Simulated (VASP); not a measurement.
## Geometry relaxation of ZnO (part 3 of 3)

ZnO (P6₃mc, 4 atoms in the cell); Kohn-Sham DFT of a periodic cell, PBE, VASP PAW PBE potentials, recommended, no spin polarisation (VASP 6.6.1); cutoff 350 eV, 12×12×6 k-mesh, Gaussian smearing of 0.02 eV. The structure derives from an entry of the Crystallography Open Database.

Geometry of the input (Å; fractional positions):
```
3.2080  0.0000  -0.0000
-1.6040  2.7782  -0.0000
0.0000  -0.0000  5.1604
Zn 0.3333  0.6667  0.4996
Zn 0.6667  0.3333  0.9996
O  0.6667  0.3333  0.3794
O  0.3333  0.6667  0.8794
```

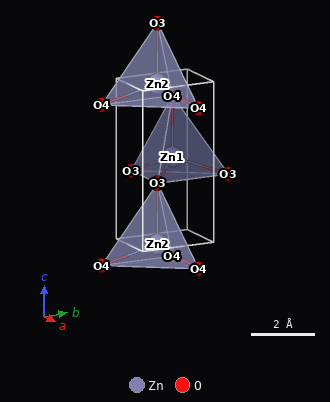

Fig. 1: The geometry at step 5, counting from 0 (polyhedral view of the cell of the calculation, seen slightly off an axis; polyhedra are completed across the faces of the cell; atoms are numbered from 1 in the order of the input).

Parts of OUTCAR, continued
```
  FREE ENERGIE OF THE ION-ELECTRON SYSTEM (eV)
  ---------------------------------------------------
  free  energy   TOTEN  =       -17.8220981561 eV

  energy  without entropy=      -17.8220981561  energy(sigma->0) =      -17.82209816

--------------------------------------- Ionic step       10  -------------------------------------------

 number of electron      35.9999956 magnetization

------------------------ aborting loop because EDIFF is reached ----------------------------------------

  FORCE on cell =-STRESS in cart. coord.  units (eV):
  Direction    XX          YY          ZZ          XY          YZ          ZX
  --------------------------------------------------------------------------------------
  -------------------------------------------------------------------------------------
  Total       -0.0048048     -0.0048048     -0.0097365     -0.0000000      0.0000000      0.0000000
  in kB       -0.1687154     -0.1687154     -0.3418903     -0.0000000      0.0000000      0.0000000
  external PRESSURE =      -0.2264404 kB  Pullay stress =       0.0000000 kB

 VOLUME and BASIS-vectors are now :
 -----------------------------------------------------------------------------
  energy-cutoff  :      350.00
  volume of cell :       45.63
      direct lattice vectors                 reciprocal lattice vectors
     3.197408511  0.000000000  0.000000000     0.312753280  0.180568191 -0.000000000
    -1.598704256  2.769036994  0.000000000    -0.000000000  0.361136381 -0.000000000
     0.000000000  0.000000000  5.153491626     0.000000000 -0.000000000  0.194043199

 POSITION                                       TOTAL-FORCE (eV/Angst)
 -----------------------------------------------------------------------------------
     -0.00000      1.84602      2.57598        -0.000000      0.000000      0.000588
      1.59870      0.92301      5.15272        -0.000000      0.000000      0.000588
      1.59870      0.92301      1.95399         0.000000     -0.000000     -0.000588
     -0.00000      1.84602      4.53074        -0.000000      0.000000     -0.000588
 -----------------------------------------------------------------------------------
    total drift:                                0.000003     -0.000004      0.003833

  FREE ENERGIE OF THE ION-ELECTRON SYSTEM (eV)
  ---------------------------------------------------
  free  energy   TOTEN  =       -17.8220981481 eV

  energy  without entropy=      -17.8220981481  energy(sigma->0) =      -17.82209815

--------------------------------------- Ionic step       11  -------------------------------------------

 number of electron      35.9999956 magnetization

 Free energy of the ion-electron system (eV)
  ---------------------------------------------------
  ext. energy  EPLUGINS =         0.00000000
  ---------------------------------------------------
  free energy    TOTEN  =       -17.82209854 eV

  energy without entropy =      -17.82209854  energy(sigma->0) =      -17.82209854

 E-fermi :   1.7173     XC(G=0): -11.1380

 val. band max:        1.5959810709   @ k =   0.0000   0.0000   0.0000
 cond. band min:       2.4267036424   @ k =   0.0000   0.0000   0.0000
 fundamental gap:      0.8307225714
 Fermi energy:         1.7172912949

 k-point     1 :       0.0000    0.0000    0.0000
  band No.  band energies     occupation
      1     -16.8849      2.00000
      2     -16.1058      2.00000
      3      -4.4044      2.00000
      4      -4.3113      2.00000
      5      -4.3113      2.00000
      6      -4.2572      2.00000
      7      -4.1051      2.00000
      8      -4.1051      2.00000
      9      -2.9765      2.00000
     10      -2.9765      2.00000
     11      -2.7438      2.00000
     12      -2.7438      2.00000
     13      -2.4593      2.00000
     14       0.7425      2.00000
     15       0.7425      2.00000
     16       1.5004      2.00000
     17       1.5960      2.00000
     18       1.5960      2.00000
     19       2.4267      0.00000
     20       6.9719      0.00000
     21       9.9479      0.00000
     22      14.7231      0.00000

 k-point     2 :       0.0833    0.0000    0.0000
  band No.  band energies     occupation
      1     -16.8434      2.00000
      2     -16.0855      2.00000
      3      -4.3787      2.00000
      4      -4.3280      2.00000
      5      -4.2869      2.00000
      6      -4.2300      2.00000
      7      -4.1097      2.00000
      8      -4.0710      2.00000
      9      -2.9950      2.00000
     10      -2.9793      2.00000
     11      -2.7397      2.00000
     12      -2.7176      2.00000
     13      -2.4678      2.00000
     14       0.4882      2.00000
     15       0.6475      2.00000
     16       1.1208      2.00000
     17       1.4502      2.00000
     18       1.5440      2.00000
     19       2.9944      0.00000
     20       7.2784      0.00000
     21       9.9452      0.00000
     22      13.9441      0.00000

 k-point     3 :       0.1667    0.0000    0.0000
  band No.  band energies     occupation
      1     -16.7261      2.00000
      2     -16.0338      2.00000
      3      -4.4945      2.00000
      4      -4.2235      2.00000
      5      -4.2081      2.00000
      6      -4.1725      2.00000
      7      -4.0563      2.00000
      8      -3.9733      2.00000
      9      -3.0447      2.00000
     10      -2.9783      2.00000
     11      -2.7301      2.00000
     12      -2.6495      2.00000
     13      -2.4810      2.00000
     14      -0.1803      2.00000
     15       0.3833      2.00000
     16       0.4870      2.00000
     17       1.2991      2.00000
     18       1.3947      2.00000
     19       3.9177      0.00000
     20       8.0299      0.00000
     21       9.9274      0.00000
     22      12.6108      0.00000

 k-point     4 :       0.2500   -0.0000    0.0000
  band No.  band energies     occupation
      1     -16.5561      2.00000
      2     -15.9706      2.00000
      3      -4.6215      2.00000
      4      -4.2415      2.00000
      5      -4.1461      2.00000
      6      -4.0378      2.00000
      7      -3.8266      2.00000
      8      -3.8125      2.00000
      9      -3.1039      2.00000
     10      -2.9534      2.00000
     11      -2.7191      2.00000
     12      -2.6160      2.00000
     13      -2.4214      2.00000
     14      -0.9787      2.00000
     15      -0.1303      2.00000
     16       0.0114      2.00000
     17       1.0512      2.00000
     18       1.1713      2.00000
     19       4.9344      0.00000
     20       8.8575      0.00000
     21       9.8523      0.00000
     22      11.4166      0.00000

 k-point     5 :       0.3333    0.0000    0.0000
  band No.  band energies     occupation
      1     -16.3684      2.00000
      2     -15.9197      2.00000
      3      -4.6866      2.00000
      4      -4.3015      2.00000
      5      -4.0820      2.00000
      6      -3.8953      2.00000
      7      -3.6564      2.00000
      8      -3.5848      2.00000
      9      -3.0905      2.00000
     10      -2.8946      2.00000
     11      -2.7070      2.00000
     12      -2.6212      2.00000
     13      -2.3030      2.00000
     14      -1.6594      2.00000
     15      -0.7105      2.00000
     16      -0.3820      2.00000
     17       0.7203      2.00000
     18       0.9402      2.00000
     19       5.9724      0.00000
     20       9.3048      0.00000
     21       9.6463      0.00000
     22      10.6212      0.00000

 [... the levels of 18 k-points are left out ...]

 k-point    24 :       0.3333    0.0000    0.1667
  band No.  band energies     occupation
      1     -16.3376      2.00000
      2     -15.9483      2.00000
      3      -4.7249      2.00000
      4      -4.4246      2.00000
      5      -4.0603      2.00000
      6      -3.9210      2.00000
      7      -3.7066      2.00000
      8      -3.6931      2.00000
      9      -3.0388      2.00000
     10      -2.8832      2.00000
     11      -2.7226      2.00000
     12      -2.6163      2.00000
     13      -2.0663      2.00000
     14      -1.5168      2.00000
     15      -0.7572      2.00000
     16      -0.2807      2.00000
     17       0.7405      2.00000
     18       0.8587      2.00000
     19       6.0300      0.00000
     20       8.6983      0.00000
     21      10.0844      0.00000
     22      10.6643      0.00000

 [... further k-points ...]

------------------------ aborting loop because EDIFF is reached ----------------------------------------

  FORCE on cell =-STRESS in cart. coord.  units (eV):
  Direction    XX          YY          ZZ          XY          YZ          ZX
  --------------------------------------------------------------------------------------
  -------------------------------------------------------------------------------------
  Total       -0.0004564     -0.0004564     -0.0070947      0.0000000      0.0000000      0.0000000
  in kB       -0.0160264     -0.0160264     -0.2491444      0.0000000      0.0000000      0.0000000
  external PRESSURE =      -0.0937324 kB  Pullay stress =       0.0000000 kB

 VOLUME and BASIS-vectors are now :
 -----------------------------------------------------------------------------
  energy-cutoff  :      350.00
  volume of cell :       45.62
      direct lattice vectors                 reciprocal lattice vectors
     3.197336745  0.000000000  0.000000000     0.312760300  0.180572244 -0.000000000
    -1.598668373  2.768974843  0.000000000    -0.000000000  0.361144487 -0.000000000
     0.000000000  0.000000000  5.153273120     0.000000000 -0.000000000  0.194051426

 POSITION                                       TOTAL-FORCE (eV/Angst)
 -----------------------------------------------------------------------------------
     -0.00000      1.84598      2.57588        -0.000000      0.000000      0.000088
      1.59867      0.92299      5.15252         0.000000     -0.000000      0.000088
      1.59867      0.92299      1.95389         0.000000      0.000000     -0.000088
     -0.00000      1.84598      4.53053        -0.000000     -0.000000     -0.000088
 -----------------------------------------------------------------------------------
    total drift:                                0.000003     -0.000004      0.003632

  FREE ENERGIE OF THE ION-ELECTRON SYSTEM (eV)
  ---------------------------------------------------
  free  energy   TOTEN  =       -17.8220985406 eV

  energy  without entropy=      -17.8220985406  energy(sigma->0) =      -17.82209854

 reached required accuracy - stopping structural energy minimisation
```

CONTCAR
```
ZnO
   1.00000000000000
     3.1973367451062309    0.0000000000000000    0.0000000000000000
    -1.5986683725531154    2.7689748430578573    0.0000000000000000
     0.0000000000000000    0.0000000000000000    5.1532731195983423
  Zn              O
     2     2
Direct
     0.3333333300000021    0.6666666699999979    0.4998540569045696
     0.6666666699999979    0.3333333300000021    0.9998540569045697
     0.6666666699999979    0.3333333300000021    0.3791559430954313
     0.3333333300000021    0.6666666699999979    0.8791559430954312

  0.00000000E+00  0.00000000E+00  0.00000000E+00
  0.00000000E+00  0.00000000E+00  0.00000000E+00
  0.00000000E+00  0.00000000E+00  0.00000000E+00
  0.00000000E+00  0.00000000E+00  0.00000000E+00
```

Trajectory as extended XYZ (Å, eV, eV/Å), 11 frames, from step=0 to step=10
```
4
Lattice="3.2080 0.0000 0.0000 -1.6040 2.7782 0.0000 0.0000 0.0000 5.1604" Properties=species:S:1:pos:R:3:forces:R:3 step=0 energy=-17.81992
Zn    0.0000    1.8522    2.5780    0.0000   0.0000  -0.0007
Zn    1.6040    0.9261    5.1582    0.0000   0.0000  -0.0007
O     1.6040    0.9261    1.9581    0.0000   0.0000   0.0007
O     0.0000    1.8522    4.5383    0.0000   0.0000   0.0007
4
Lattice="3.1866 0.0000 0.0000 -1.5933 2.7597 0.0000 0.0000 -0.0000 5.1313" Properties=species:S:1:pos:R:3:forces:R:3 step=1 energy=-17.81807
Zn    0.0000    1.8398    2.5634    0.0000   0.0000   0.0134
Zn    1.5933    0.9199    5.1290    0.0000   0.0000   0.0134
O     1.5933    0.9199    1.9471    0.0000   0.0000  -0.0134
O     0.0000    1.8398    4.5127    0.0000   0.0000  -0.0134
4
Lattice="3.1990 0.0000 0.0000 -1.5995 2.7704 0.0000 0.0000 -0.0000 5.1481" Properties=species:S:1:pos:R:3:forces:R:3 step=2 energy=-17.82207
Zn    0.0000    1.8469    2.5718    0.0000   0.0000   0.0049
Zn    1.5995    0.9235    5.1459    0.0000   0.0000   0.0049
O     1.5995    0.9235    1.9534    0.0000   0.0000  -0.0049
O     0.0000    1.8469    4.5275    0.0000   0.0000  -0.0049
4
Lattice="3.1988 0.0000 0.0000 -1.5994 2.7702 0.0000 0.0000 -0.0000 5.1478" Properties=species:S:1:pos:R:3:forces:R:3 step=3 energy=-17.82207
Zn    0.0000    1.8468    2.5717    0.0000   0.0000   0.0051
Zn    1.5994    0.9234    5.1456    0.0000   0.0000   0.0051
O     1.5994    0.9234    1.9533    0.0000   0.0000  -0.0051
O     0.0000    1.8468    4.5272    0.0000   0.0000  -0.0051
4
Lattice="3.1984 0.0000 0.0000 -1.5992 2.7699 0.0000 -0.0000 0.0000 5.1492" Properties=species:S:1:pos:R:3:forces:R:3 step=4 energy=-17.82208
Zn    0.0000    1.8466    2.5726    0.0000   0.0000   0.0065
Zn    1.5992    0.9233    5.1472    0.0000   0.0000   0.0065
O     1.5992    0.9233    1.9536    0.0000   0.0000  -0.0065
O     0.0000    1.8466    4.5282    0.0000   0.0000  -0.0065
4
Lattice="3.1975 0.0000 0.0000 -1.5988 2.7691 0.0000 -0.0000 0.0000 5.1521" Properties=species:S:1:pos:R:3:forces:R:3 step=5 energy=-17.82209
Zn    0.0000    1.8461    2.5745    0.0000   0.0000   0.0094
Zn    1.5988    0.9230    5.1506    0.0000   0.0000   0.0094
O     1.5988    0.9230    1.9543    0.0000   0.0000  -0.0094
O     0.0000    1.8461    4.5303    0.0000   0.0000  -0.0094
4
Lattice="3.1975 0.0000 0.0000 -1.5987 2.7691 0.0000 -0.0000 0.0000 5.1525" Properties=species:S:1:pos:R:3:forces:R:3 step=6 energy=-17.82209
Zn    0.0000    1.8461    2.5750    0.0000   0.0000   0.0066
Zn    1.5987    0.9230    5.1512    0.0000   0.0000   0.0066
O     1.5987    0.9230    1.9542    0.0000   0.0000  -0.0066
O     0.0000    1.8461    4.5304    0.0000   0.0000  -0.0066
4
Lattice="3.1974 0.0000 0.0000 -1.5987 2.7690 0.0000 0.0000 0.0000 5.1534" Properties=species:S:1:pos:R:3:forces:R:3 step=7 energy=-17.82210
Zn    0.0000    1.8460    2.5759    0.0000   0.0000   0.0013
Zn    1.5987    0.9230    5.1526    0.0000   0.0000   0.0013
O     1.5987    0.9230    1.9540    0.0000   0.0000  -0.0013
O     0.0000    1.8460    4.5307    0.0000   0.0000  -0.0013
4
Lattice="3.1974 0.0000 0.0000 -1.5987 2.7690 0.0000 0.0000 0.0000 5.1534" Properties=species:S:1:pos:R:3:forces:R:3 step=8 energy=-17.82210
Zn    0.0000    1.8460    2.5759    0.0000   0.0000   0.0009
Zn    1.5987    0.9230    5.1526    0.0000   0.0000   0.0009
O     1.5987    0.9230    1.9540    0.0000   0.0000  -0.0009
O     0.0000    1.8460    4.5307    0.0000   0.0000  -0.0009
4
Lattice="3.1974 0.0000 0.0000 -1.5987 2.7690 0.0000 0.0000 0.0000 5.1535" Properties=species:S:1:pos:R:3:forces:R:3 step=9 energy=-17.82210
Zn    0.0000    1.8460    2.5760    0.0000   0.0000   0.0006
Zn    1.5987    0.9230    5.1527    0.0000   0.0000   0.0006
O     1.5987    0.9230    1.9540    0.0000   0.0000  -0.0006
O     0.0000    1.8460    4.5307    0.0000   0.0000  -0.0006
4
Lattice="3.1973 0.0000 0.0000 -1.5987 2.7690 0.0000 0.0000 0.0000 5.1533" Properties=species:S:1:pos:R:3:forces:R:3 step=10 energy=-17.82210
Zn    0.0000    1.8460    2.5759    0.0000   0.0000   0.0001
Zn    1.5987    0.9230    5.1525    0.0000   0.0000   0.0001
O     1.5987    0.9230    1.9539    0.0000   0.0000  -0.0001
O     0.0000    1.8460    4.5305    0.0000   0.0000  -0.0001
```

The PBE cell relaxation behind this (4 atoms in its input) took 57 s on 4 MPI ranks of Intel Xeon Platinum 8375C (Ice Lake). Command: `mpirun -np 4 vasp_std > vasp.out`. The host was shared with other jobs.

Follow-up:

There is a fault in the input of the VASP run above. ENCUT = 350 eV lies below the default cutoff (ENMAX) of the O potential. An incomplete basis shows most in the stress, where it acts as a false pressure (Pulay stress), and so also in a relaxed cell. The usual choice for stresses is about 1.3 times the largest ENMAX.

So the calculation was run again with this line in the INCAR, and nothing else changed:

```
ENCUT = 520
```

|  | first run | second run |
| --- | --- | --- |
| relaxed volume per atom (Å³) | 11.41 | 12.40 |
| relaxed length of the first cell vector (Å) | 3.197 | 3.286 |
| relaxed length of the third cell vector (Å) | 5.153 | 5.304 |
| gap on the k mesh (eV) | 0.83 | 0.72 |

With the change the relaxed volume per atom grows by 0.99 Å³ (8.7 %) and the gap falls by 0.11 eV. As far as this setting goes, the second run's values are the better ones. The other settings and the input cell are as before, and weren't tested.

Both runs used VASP 6.6.1, the later one in a build with local bug fixes that don't change this comparison. The second took 278 s on one core of an Intel Xeon Platinum 8375C, on a shared host.
